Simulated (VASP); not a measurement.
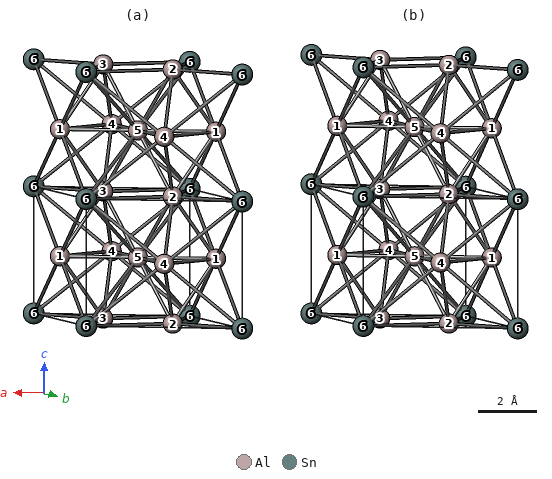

The structure of crystalline Al₅Sn (a generated structure, set up in P6/mmm) before (left) and after (right) a relaxation, at one scale.

The picture is a ball-and-stick view of the cell of the calculation, repeated 1 × 1 × 2 with one cell outlined, seen from a free direction.

The run lets cell and atoms move.

Level of theory: VASP 6.6.1, Kohn-Sham DFT of a periodic cell, PBE, VASP PAW PBE potentials, recommended.

Input
```
PREC = Accurate
ENCUT = 600
EDIFF = 1E-6
ISMEAR = 0
SIGMA = 0.1
LREAL = F
LASPH = T
NELM = 100
ALGO = Fast
ISIF = 3
LWAVE = F
LCHARG = F
GGA = PE
IBRION = 2
NSW = 100
EDIFFG = -0.01
```

Run as
```bash
cat potpaw_PBE.64/Al/POTCAR potpaw_PBE.64/Sn_d/POTCAR > POTCAR
mpirun -np 1 vasp_std > vasp.out
```

Q: What changed between the two?

A: The atoms keep their places relative to the cell (all moves are under 0.005 Å). Cell: a = b 5.559 → 5.499 Å (−1.1 %), c 4.464 → 4.543 Å (+1.8 %). Volume −0.4 %. Near-neighbour distances that change, for instance: Al2–Sn6 3.209 → 3.175 Å, Al1–Al4 2.779 → 2.749 Å, Al1–Al2 2.749 → 2.771 Å. The space group stays P6/mmm (No. 191). After 4 geometry steps the energy has fallen by 3.6 meV per atom. All forces vanish by symmetry, so only the cell relaxes. The pressure goes from −0.03 to 0.03 GPa.

Run time: the PBE cell relaxation behind this (6 atoms in its input) took 4.8 min on one MPI rank of Intel Xeon Platinum 8559C (Emerald Rapids). The host was shared with other jobs.

A second look at the settings:

The output of the VASP run above holds a warning:

```
Your highest band is occupied at some k-points! Unless you are
performing a calculation for an insulator or semiconductor, without
unoccupied bands, you have included TOO FEW BANDS!! Please increase
the parameter NBANDS in file INCAR to ensure that the highest band
is unoccupied at all k-points. It is always recommended to include
a few unoccupied bands to accelerate the convergence of
molecular-dynamics runs (even for insulators or semiconductors),
since the presence of unoccupied bands improves wavefunction
prediction and helps to suppress 'band-crossings'.
```

With 18 bands the highest one wasn't always empty. A run without an empty band can't tell whether further states should be occupied, and if they should, its results are off.

The run was repeated with this line in the INCAR, all else as before:

```
NBANDS = 26
```

The warning no longer appears.

|  | first run | second run |
| --- | --- | --- |
| relaxed length of the first cell vector (Å) | 5.499 | 5.498 |
| relaxed length of the third cell vector (Å) | 4.543 | 4.544 |

Here the values hardly move, which could only be known by checking.

Both runs used VASP 6.6.1, the later one in a build with local bug fixes. The second took 7.1 min on one core of an Intel Xeon 6975P-C, on a shared host.
